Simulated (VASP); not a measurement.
## HfTeSe5: geometry relaxation (part 4 of 4)

HfTeSe5 (P4/mmm, 7 atoms in the cell); Kohn-Sham DFT of a periodic cell, PBE, VASP PAW PBE potentials, recommended, no spin polarisation (VASP 6.6.1); cutoff 520 eV, 8×8×4 k-mesh, Gaussian smearing of 0.1 eV. The structure was built on a prototype by a generator; it need not be a known phase.

Geometry of the input (Å; fractional positions):
```
4.0920  0.0000  0.0000
0.0000  4.0920  0.0000
0.0000  0.0000  11.3740
Hf 0.0000  0.0000  0.5000
Te 0.5000  0.5000  0.0000
Se 0.0000  0.5000  0.3374
Se 0.0000  0.5000  0.6626
Se 0.5000  0.0000  0.3374
Se 0.5000  0.0000  0.6626
Se 0.0000  0.0000  0.0000
```

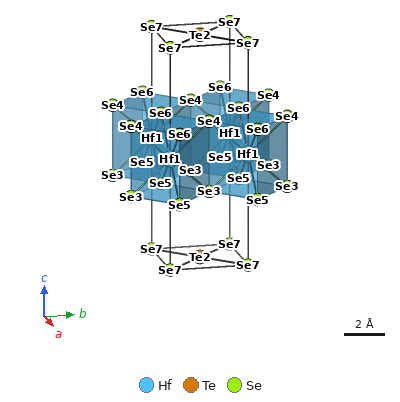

Figure 1. The geometry at step 11, counting from 0 (polyhedral view of the cell of the calculation, seen slightly off an axis; polyhedra are completed across the faces of the cell; atoms are numbered from 1 in the order of the input).

## CONTCAR
```
HfTeSe5
   1.00000000000000
     4.0919074426331896    0.0000000000000000    0.0000000000000000
     0.0000000000000000    4.0919074426331896    0.0000000000000000
     0.0000000000000000    0.0000000000000000   11.9141774866489367
  Hf              Te              Se
     1     1     5
Direct
     0.0000000000000000    0.0000000000000000    0.5000000000000000
     0.5000000000000000    0.5000000000000000    0.0000000000000000
     0.0000000000000000    0.5000000000000000    0.3434022176519277
     0.0000000000000000    0.5000000000000000    0.6565977823480722
     0.5000000000000000    0.0000000000000000    0.3434022176519277
     0.5000000000000000    0.0000000000000000    0.6565977823480722
     0.0000000000000000    0.0000000000000000    0.0000000000000000

  0.00000000E+00  0.00000000E+00  0.00000000E+00
  0.00000000E+00  0.00000000E+00  0.00000000E+00
  0.00000000E+00  0.00000000E+00  0.00000000E+00
  0.00000000E+00  0.00000000E+00  0.00000000E+00
  0.00000000E+00  0.00000000E+00  0.00000000E+00
  0.00000000E+00  0.00000000E+00  0.00000000E+00
  0.00000000E+00  0.00000000E+00  0.00000000E+00
```

## Trajectory as extended XYZ (Å, eV, eV/Å), 22 frames, from step=0 to step=21
```
7
Lattice="4.0920 0.0000 0.0000 0.0000 4.0920 0.0000 0.0000 0.0000 11.3740" Properties=species:S:1:pos:R:3:forces:R:3 step=0 energy=-32.75899
Hf    0.0000    0.0000    5.6870    0.0000   0.0000   0.0000
Te    2.0460    2.0460    0.0000    0.0000   0.0000   0.0000
Se    0.0000    2.0460    3.8380    0.0000   0.0000  -0.0858
Se    0.0000    2.0460    7.5360    0.0000   0.0000   0.0858
Se    2.0460    0.0000    3.8380    0.0000   0.0000  -0.0858
Se    2.0460    0.0000    7.5360    0.0000   0.0000   0.0858
Se    0.0000    0.0000    0.0000    0.0000   0.0000   0.0000
7
Lattice="4.1005 0.0000 0.0000 0.0000 4.1005 0.0000 0.0000 0.0000 11.4628" Properties=species:S:1:pos:R:3:forces:R:3 step=1 energy=-32.76336
Hf    4.1005    4.1005    5.7314    0.0000   0.0000   0.0000
Te    2.0502    2.0502    0.0000    0.0000   0.0000   0.0000
Se    4.1005    2.0502    3.8638    0.0000   0.0000   0.0495
Se    4.1005    2.0502    7.5990    0.0000   0.0000  -0.0495
Se    2.0502    4.1005    3.8638    0.0000   0.0000   0.0495
Se    2.0502    0.0000    7.5990    0.0000   0.0000  -0.0495
Se    4.1005    4.1005    0.0000    0.0000   0.0000   0.0000
7
Lattice="4.0989 0.0000 0.0000 0.0000 4.0989 0.0000 0.0000 0.0000 11.4464" Properties=species:S:1:pos:R:3:forces:R:3 step=2 energy=-32.76361
Hf    0.0000    0.0000    5.7232    0.0000   0.0000   0.0000
Te    2.0495    2.0495   11.4464    0.0000   0.0000   0.0000
Se    0.0000    2.0495    3.8590    0.0000   0.0000   0.0239
Se    0.0000    2.0495    7.5873    0.0000   0.0000  -0.0239
Se    2.0495    0.0000    3.8590    0.0000   0.0000   0.0239
Se    2.0495    0.0000    7.5873    0.0000   0.0000  -0.0239
Se    0.0000    0.0000   11.4464    0.0000   0.0000   0.0000
7
Lattice="4.0907 0.0000 0.0000 0.0000 4.0907 0.0000 0.0000 0.0000 11.4820" Properties=species:S:1:pos:R:3:forces:R:3 step=3 energy=-32.76507
Hf    4.0907    0.0000    5.7410    0.0000   0.0000   0.0000
Te    2.0453    2.0453    0.0000    0.0000   0.0000   0.0000
Se    0.0000    2.0453    3.8713    0.0000   0.0000   0.0379
Se    4.0907    2.0453    7.6107    0.0000   0.0000  -0.0379
Se    2.0453    4.0907    3.8713    0.0000   0.0000   0.0379
Se    2.0453    0.0000    7.6107    0.0000   0.0000  -0.0379
Se    4.0907    0.0000    0.0000    0.0000   0.0000   0.0000
7
Lattice="4.0874 0.0000 0.0000 0.0000 4.0874 0.0000 0.0000 0.0000 11.4962" Properties=species:S:1:pos:R:3:forces:R:3 step=4 energy=-32.76521
Hf    0.0000    0.0000    5.7481    0.0000   0.0000   0.0000
Te    2.0437    2.0437   11.4962    0.0000   0.0000   0.0000
Se    0.0000    2.0437    3.8762    0.0000   0.0000   0.0437
Se    0.0000    2.0437    7.6200    0.0000   0.0000  -0.0437
Se    2.0437    0.0000    3.8762    0.0000   0.0000   0.0437
Se    2.0437    0.0000    7.6200    0.0000   0.0000  -0.0437
Se    0.0000    0.0000   11.4962    0.0000   0.0000   0.0000
7
Lattice="4.0873 0.0000 0.0000 0.0000 4.0873 0.0000 0.0000 0.0000 11.5065" Properties=species:S:1:pos:R:3:forces:R:3 step=5 energy=-32.76562
Hf    4.0873    0.0000    5.7533    0.0000   0.0000   0.0000
Te    2.0437    2.0437    0.0000    0.0000   0.0000   0.0000
Se    0.0000    2.0437    3.8819    0.0000   0.0000   0.0400
Se    4.0873    2.0437    7.6246    0.0000   0.0000  -0.0400
Se    2.0437    0.0000    3.8819    0.0000   0.0000   0.0400
Se    2.0437    0.0000    7.6246    0.0000   0.0000  -0.0400
Se    4.0873    0.0000    0.0000    0.0000   0.0000   0.0000
7
Lattice="4.0871 0.0000 0.0000 0.0000 4.0871 0.0000 0.0000 0.0000 11.5376" Properties=species:S:1:pos:R:3:forces:R:3 step=6 energy=-32.76678
Hf    0.0000    0.0000    5.7688    0.0000   0.0000   0.0000
Te    2.0436    2.0436   11.5376    0.0000   0.0000   0.0000
Se    4.0871    2.0436    3.8991    0.0000   0.0000   0.0277
Se    0.0000    2.0436    7.6385    0.0000   0.0000  -0.0277
Se    2.0436    0.0000    3.8991    0.0000   0.0000   0.0277
Se    2.0436    0.0000    7.6385    0.0000   0.0000  -0.0277
Se    0.0000    0.0000   11.5376    0.0000   0.0000   0.0000
7
Lattice="4.0868 0.0000 0.0000 0.0000 4.0868 0.0000 0.0000 0.0000 11.5996" Properties=species:S:1:pos:R:3:forces:R:3 step=7 energy=-32.76856
Hf    4.0868    0.0000    5.7998    0.0000   0.0000   0.0000
Te    2.0434    2.0434    0.0000    0.0000   0.0000   0.0000
Se    0.0000    2.0434    3.9335    0.0000   0.0000   0.0036
Se    0.0000    2.0434    7.6661    0.0000   0.0000  -0.0036
Se    2.0434    0.0000    3.9335    0.0000   0.0000   0.0036
Se    2.0434    0.0000    7.6661    0.0000   0.0000  -0.0036
Se    4.0868    0.0000    0.0000    0.0000   0.0000   0.0000
7
Lattice="4.0860 0.0000 0.0000 0.0000 4.0860 0.0000 0.0000 0.0000 11.7237" Properties=species:S:1:pos:R:3:forces:R:3 step=8 energy=-32.77004
Hf    0.0000    0.0000    5.8619    0.0000   0.0000   0.0000
Te    2.0430    2.0430   11.7237    0.0000   0.0000   0.0000
Se    4.0860    2.0430    4.0027    0.0000   0.0000  -0.0466
Se    0.0000    2.0430    7.7210    0.0000   0.0000   0.0466
Se    2.0430    0.0000    4.0027    0.0000   0.0000  -0.0466
Se    2.0430    0.0000    7.7210    0.0000   0.0000   0.0466
Se    0.0000    0.0000   11.7237    0.0000   0.0000   0.0000
7
Lattice="4.0865 0.0000 0.0000 0.0000 4.0865 0.0000 0.0000 0.0000 11.7308" Properties=species:S:1:pos:R:3:forces:R:3 step=9 energy=-32.77025
Hf    4.0865    0.0000    5.8654    0.0000   0.0000   0.0000
Te    2.0433    2.0433    0.0000    0.0000   0.0000   0.0000
Se    0.0000    2.0433    4.0061    0.0000   0.0000  -0.0444
Se    0.0000    2.0433    7.7247    0.0000   0.0000   0.0444
Se    2.0433    0.0000    4.0061    0.0000   0.0000  -0.0444
Se    2.0433    0.0000    7.7247    0.0000   0.0000   0.0444
Se    4.0865    0.0000    0.0000    0.0000   0.0000   0.0000
7
Lattice="4.0880 0.0000 0.0000 0.0000 4.0880 0.0000 0.0000 0.0000 11.7519" Properties=species:S:1:pos:R:3:forces:R:3 step=10 energy=-32.77081
Hf    0.0000    0.0000    5.8760    0.0000   0.0000   0.0000
Te    2.0440    2.0440   11.7519    0.0000   0.0000   0.0000
Se    4.0880    2.0440    4.0162    0.0000   0.0000  -0.0372
Se    0.0000    2.0440    7.7357    0.0000   0.0000   0.0372
Se    2.0440    0.0000    4.0162    0.0000   0.0000  -0.0372
Se    2.0440    0.0000    7.7357    0.0000   0.0000   0.0372
Se    0.0000    0.0000   11.7519    0.0000   0.0000   0.0000
7
Lattice="4.0910 0.0000 0.0000 0.0000 4.0910 0.0000 0.0000 0.0000 11.7942" Properties=species:S:1:pos:R:3:forces:R:3 step=11 energy=-32.77162
Hf    4.0910    0.0000    5.8971    0.0000   0.0000   0.0000
Te    2.0455    2.0455    0.0000    0.0000   0.0000   0.0000
Se    0.0000    2.0455    4.0364    0.0000   0.0000  -0.0243
Se    0.0000    2.0455    7.7579    0.0000   0.0000   0.0243
Se    2.0455    0.0000    4.0364    0.0000   0.0000  -0.0243
Se    2.0455    0.0000    7.7579    0.0000   0.0000   0.0243
Se    4.0910    0.0000    0.0000    0.0000   0.0000   0.0000
7
Lattice="4.0971 0.0000 0.0000 0.0000 4.0971 0.0000 0.0000 0.0000 11.8789" Properties=species:S:1:pos:R:3:forces:R:3 step=12 energy=-32.77209
Hf    0.0000    0.0000    5.9394    0.0000   0.0000   0.0000
Te    2.0485    2.0485   11.8789    0.0000   0.0000   0.0000
Se    4.0971    2.0485    4.0769    0.0000   0.0000   0.0020
Se    0.0000    2.0485    7.8020    0.0000   0.0000  -0.0020
Se    2.0485    4.0971    4.0769    0.0000   0.0000   0.0020
Se    2.0485    0.0000    7.8020    0.0000   0.0000  -0.0020
Se    0.0000    0.0000   11.8789    0.0000   0.0000   0.0000
7
Lattice="4.0961 0.0000 0.0000 0.0000 4.0961 0.0000 0.0000 0.0000 11.8650" Properties=species:S:1:pos:R:3:forces:R:3 step=13 energy=-32.77212
Hf    0.0000    0.0000    5.9325    0.0000   0.0000   0.0000
Te    2.0480    2.0480    0.0000    0.0000   0.0000   0.0000
Se    0.0000    2.0480    4.0702    0.0000   0.0000  -0.0030
Se    0.0000    2.0480    7.7947    0.0000   0.0000   0.0030
Se    2.0480    0.0000    4.0702    0.0000   0.0000  -0.0030
Se    2.0480    0.0000    7.7947    0.0000   0.0000   0.0030
Se    0.0000    0.0000    0.0000    0.0000   0.0000   0.0000
7
Lattice="4.0935 0.0000 0.0000 0.0000 4.0935 0.0000 0.0000 0.0000 11.8296" Properties=species:S:1:pos:R:3:forces:R:3 step=14 energy=-32.77201
Hf    0.0000    0.0000    5.9148    0.0000   0.0000   0.0000
Te    2.0468    2.0468    0.0000    0.0000   0.0000   0.0000
Se    0.0000    2.0468    4.0533    0.0000   0.0000  -0.0136
Se    0.0000    2.0468    7.7763    0.0000   0.0000   0.0136
Se    2.0468    0.0000    4.0533    0.0000   0.0000  -0.0136
Se    2.0468    0.0000    7.7763    0.0000   0.0000   0.0136
Se    0.0000    0.0000    0.0000    0.0000   0.0000   0.0000
7
Lattice="4.0950 0.0000 0.0000 0.0000 4.0950 0.0000 0.0000 0.0000 11.8501" Properties=species:S:1:pos:R:3:forces:R:3 step=15 energy=-32.77211
Hf    0.0000    0.0000    5.9251    0.0000   0.0000   0.0000
Te    2.0475    2.0475    0.0000    0.0000   0.0000   0.0000
Se    0.0000    2.0475    4.0631    0.0000   0.0000  -0.0067
Se    0.0000    2.0475    7.7870    0.0000   0.0000   0.0067
Se    2.0475    0.0000    4.0631    0.0000   0.0000  -0.0067
Se    2.0475    0.0000    7.7870    0.0000   0.0000   0.0067
Se    0.0000    0.0000    0.0000    0.0000   0.0000   0.0000
7
Lattice="4.0957 0.0000 0.0000 0.0000 4.0957 0.0000 0.0000 0.0000 11.8599" Properties=species:S:1:pos:R:3:forces:R:3 step=16 energy=-32.77212
Hf    0.0000    0.0000    5.9299    0.0000   0.0000   0.0000
Te    2.0479    2.0479    0.0000    0.0000   0.0000   0.0000
Se    0.0000    2.0479    4.0678    0.0000   0.0000  -0.0041
Se    0.0000    2.0479    7.7921    0.0000   0.0000   0.0041
Se    2.0479    0.0000    4.0678    0.0000   0.0000  -0.0041
Se    2.0479    0.0000    7.7921    0.0000   0.0000   0.0041
Se    0.0000    0.0000    0.0000    0.0000   0.0000   0.0000
7
Lattice="4.0952 0.0000 0.0000 0.0000 4.0952 0.0000 0.0000 0.0000 11.8678" Properties=species:S:1:pos:R:3:forces:R:3 step=17 energy=-32.77221
Hf    0.0000    0.0000    5.9339    0.0000   0.0000   0.0000
Te    2.0476    2.0476   11.8678    0.0000   0.0000   0.0000
Se    0.0000    2.0476    4.0712    0.0000   0.0000  -0.0025
Se    0.0000    2.0476    7.7966    0.0000   0.0000   0.0025
Se    2.0476    0.0000    4.0712    0.0000   0.0000  -0.0025
Se    2.0476    0.0000    7.7966    0.0000   0.0000   0.0025
Se    0.0000    0.0000   11.8678    0.0000   0.0000   0.0000
7
Lattice="4.0935 0.0000 0.0000 0.0000 4.0935 0.0000 0.0000 0.0000 11.8915" Properties=species:S:1:pos:R:3:forces:R:3 step=18 energy=-32.77241
Hf    0.0000    0.0000    5.9458    0.0000   0.0000   0.0000
Te    2.0467    2.0467    0.0000    0.0000   0.0000   0.0000
Se    4.0935    2.0467    4.0815    0.0000   0.0000   0.0028
Se    0.0000    2.0467    7.8100    0.0000   0.0000  -0.0028
Se    2.0467    0.0000    4.0815    0.0000   0.0000   0.0028
Se    2.0467    0.0000    7.8100    0.0000   0.0000  -0.0028
Se    0.0000    0.0000    0.0000    0.0000   0.0000   0.0000
7
Lattice="4.0902 0.0000 0.0000 0.0000 4.0902 0.0000 0.0000 0.0000 11.9390" Properties=species:S:1:pos:R:3:forces:R:3 step=19 energy=-32.77252
Hf    0.0000    0.0000    5.9695    0.0000   0.0000   0.0000
Te    2.0451    2.0451   11.9390    0.0000   0.0000   0.0000
Se    0.0000    2.0451    4.1021    0.0000   0.0000   0.0138
Se    0.0000    2.0451    7.8369    0.0000   0.0000  -0.0138
Se    2.0451    0.0000    4.1021    0.0000   0.0000   0.0138
Se    2.0451    0.0000    7.8369    0.0000   0.0000  -0.0138
Se    0.0000    0.0000   11.9390    0.0000   0.0000   0.0000
7
Lattice="4.0909 0.0000 0.0000 0.0000 4.0909 0.0000 0.0000 0.0000 11.9292" Properties=species:S:1:pos:R:3:forces:R:3 step=20 energy=-32.77253
Hf    0.0000    0.0000    5.9646    0.0000   0.0000   0.0000
Te    2.0454    2.0454    0.0000    0.0000   0.0000   0.0000
Se    0.0000    2.0454    4.0979    0.0000   0.0000   0.0115
Se    0.0000    2.0454    7.8313    0.0000   0.0000  -0.0115
Se    2.0454    0.0000    4.0979    0.0000   0.0000   0.0115
Se    2.0454    0.0000    7.8313    0.0000   0.0000  -0.0115
Se    0.0000    0.0000    0.0000    0.0000   0.0000   0.0000
7
Lattice="4.0919 0.0000 0.0000 0.0000 4.0919 0.0000 0.0000 0.0000 11.9142" Properties=species:S:1:pos:R:3:forces:R:3 step=21 energy=-32.77251
Hf    0.0000    0.0000    5.9571    0.0000   0.0000   0.0000
Te    2.0460    2.0460    0.0000    0.0000   0.0000   0.0000
Se    0.0000    2.0460    4.0914    0.0000   0.0000   0.0076
Se    0.0000    2.0460    7.8228    0.0000   0.0000  -0.0076
Se    2.0460    0.0000    4.0914    0.0000   0.0000   0.0076
Se    2.0460    0.0000    7.8228    0.0000   0.0000  -0.0076
Se    0.0000    0.0000    0.0000    0.0000   0.0000   0.0000
```

## Summary

- outcome: converged
- space group (tolerance 0.01 Å): P4/mmm (123)
- electrons treated: 46
- free energy: −32.7725 eV
- gap on the k-point mesh: none (metallic)
- pressure: −0.04 GPa
- final volume: 199.49 Å³
- largest force (length of the vector) at the end: 0.008 eV/Å
- final cell: a = 4.092 Å, b = 4.092 Å, c = 11.914 Å, α = 90.00°, β = 90.00°, γ = 90.00°
- wall time: 9.6 min (CPU time 36 min)
- peak memory: 0.45 GiB

Spin–orbit coupling is left out, which matters for Hf.

Hardware used: 4 MPI ranks of Intel Xeon Platinum 8488C (Sapphire Rapids). The host was shared with other jobs.

Follow-up:

There is a warning in the output of the VASP run above:

```
Your highest band is occupied at some k-points! Unless you are
performing a calculation for an insulator or semiconductor, without
unoccupied bands, you have included TOO FEW BANDS!! Please increase
the parameter NBANDS in file INCAR to ensure that the highest band
is unoccupied at all k-points. It is always recommended to include
a few unoccupied bands to accelerate the convergence of
molecular-dynamics runs (even for insulators or semiconductors),
since the presence of unoccupied bands improves wavefunction
prediction and helps to suppress 'band-crossings'.
```

With 27 bands the highest one wasn't always empty. A run without an empty band can't tell whether further states should be occupied, and if they should, its results are off.

So the calculation was run again with this line in the INCAR, and nothing else changed:

```
NBANDS = 38
```

The warning no longer appears.

|  | first run | second run |
| --- | --- | --- |
| energy per atom, σ → 0 (eV) | -4.6802 | -4.6802 |
| relaxed volume per atom (Å³) | 28.50 | 28.62 |
| relaxed length of the first cell vector (Å) | 4.092 | 4.092 |
| relaxed length of the third cell vector (Å) | 11.914 | 11.967 |

Here the values hardly move, which could only be known by checking.

Both runs used VASP 6.6.1, the later one in a build with local bug fixes. The second took 27 min on one core of an Intel Xeon 6975P-C, on a shared host.

The calculation was launched with:

```sh
cat potpaw_PBE.64/Hf_pv/POTCAR potpaw_PBE.64/Te/POTCAR potpaw_PBE.64/Se/POTCAR > POTCAR
mpirun -np 4 vasp_std > vasp.out
```
